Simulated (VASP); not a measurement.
Run report: Ag, geometry relaxation (part 3 of 3)

The same run, continued: Ag (interface cell, 6 atoms in the cell); Kohn-Sham DFT of a periodic cell, PBE, VASP PAW PBE potentials, recommended, no spin polarisation (VASP 6.6.1); cutoff 230 eV, 19×19×6 k-mesh, methfessel-paxton of 0.1 eV. 

Geometry of the input (Å; fractional positions):
```
2.8453  0.0000  0.0000
-1.4227  2.4641  0.0000
0.0000  0.0000  13.9392
Ag 0.0000  0.0000  0.0000
Ag 0.3333  0.6667  0.1667
Ag 0.6667  0.3333  0.3333
Ag 0.0000  0.0000  0.5000
Ag 0.6667  0.3333  0.6667
Ag 0.3333  0.6667  0.8333
```

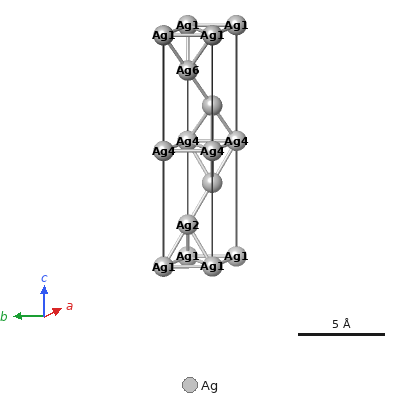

Figure 1. The geometry at step 3, counting from 0 (ball-and-stick view of the cell of the calculation, seen at an oblique angle; atoms are numbered from 1 in the order of the input).

Trajectory as extended XYZ, continued:
```
6
Lattice="2.8453 0.0000 0.0000 -1.4227 2.4641 0.0000 0.0000 0.0000 13.8581" Properties=species:S:1:pos:R:3:forces:R:3 step=2 energy=-15.76122
Ag    0.0000    0.0000    0.0000    0.0000   0.0000   0.0000
Ag    0.0000    1.6428    2.3102    0.0000   0.0000   0.0183
Ag    1.4227    0.8214    4.6188    0.0000   0.0000  -0.0183
Ag    0.0000    0.0000    6.9291    0.0000   0.0000   0.0000
Ag    1.4227    0.8214    9.2393    0.0000   0.0000   0.0183
Ag    0.0000    1.6428   11.5479    0.0000   0.0000  -0.0183
6
Lattice="2.8453 0.0000 0.0000 -1.4227 2.4641 0.0000 0.0000 0.0000 13.8597" Properties=species:S:1:pos:R:3:forces:R:3 step=3 energy=-15.76122
Ag    0.0000    0.0000    0.0000    0.0000   0.0000   0.0000
Ag    0.0000    1.6428    2.3105    0.0000   0.0000   0.0184
Ag    1.4227    0.8214    4.6194    0.0000   0.0000  -0.0184
Ag    0.0000    0.0000    6.9299    0.0000   0.0000   0.0000
Ag    1.4227    0.8214    9.2404    0.0000   0.0000   0.0184
Ag    0.0000    1.6428   11.5493    0.0000   0.0000  -0.0184
6
Lattice="2.8453 0.0000 0.0000 -1.4227 2.4641 0.0000 0.0000 0.0000 13.8599" Properties=species:S:1:pos:R:3:forces:R:3 step=4 energy=-15.76126
Ag   -1.4227    2.4641   13.8599    0.0000   0.0000   0.0000
Ag    0.0000    1.6428    2.3113    0.0000   0.0000   0.0061
Ag    1.4227    0.8214    4.6187    0.0000   0.0000  -0.0061
Ag    0.0000    0.0000    6.9299    0.0000   0.0000   0.0000
Ag    1.4227    0.8214    9.2412    0.0000   0.0000   0.0061
Ag    0.0000    1.6428   11.5486    0.0000   0.0000  -0.0061
```

Results in brief:

```json
{"quantity": "outcome", "value": "converged"}
{"quantity": "electrons treated", "value": "66"}
{"quantity": "free energy", "value": "−15.7613 eV"}
{"quantity": "Fermi energy", "value": "9.233 eV"}
{"quantity": "gap on the k-point mesh", "value": "none (metallic)"}
{"quantity": "final volume", "value": "97.18 Å³"}
{"quantity": "largest force (length of the vector) at the end", "value": "0.006 eV/Å"}
{"quantity": "wall time", "value": "3.8 min (CPU time 7.5 min)"}
{"quantity": "peak memory", "value": "0.22 GiB"}
```

Hardware: 2 MPI ranks of Intel Xeon Platinum 8488C (Sapphire Rapids). The host was shared with other jobs.

Checking the settings:

A setting needs another look in the VASP run above. ENCUT = 230 eV lies below the default cutoff (ENMAX) of the Ag potential. An incomplete basis shows most in the stress, where it acts as a false pressure (Pulay stress), and so also in a relaxed cell. The usual choice for stresses is about 1.3 times the largest ENMAX.

So the calculation was run again with this line in the INCAR, all else as before:

```
ENCUT = 330
```

|  | first run | second run |
| --- | --- | --- |
| relaxed volume per atom (Å³) | 16.20 | 17.26 |
| relaxed length of the third cell vector (Å) | 13.860 | 14.771 |

With the change the relaxed volume per atom grows by 1.06 Å³ (6.5 %). As far as this setting goes, the second run's values are the better ones. But the second run ends far from its input cell, whose plane waves it kept, so it should be relaxed again from there. The other settings and the input cell are as before, and weren't tested. Both runs hold part of the cell fixed (LATTICE_CONSTRAINTS).

Both runs used VASP 6.6.1, the later one in a build with local bug fixes that don't change this comparison. The second took 5.5 min on one core of an Intel Xeon 6975P-C, on a shared host.

The run was launched with:

```sh
cat potpaw_PBE.64/Ag/POTCAR > POTCAR
mpirun -np 2 vasp_std > vasp.out
```
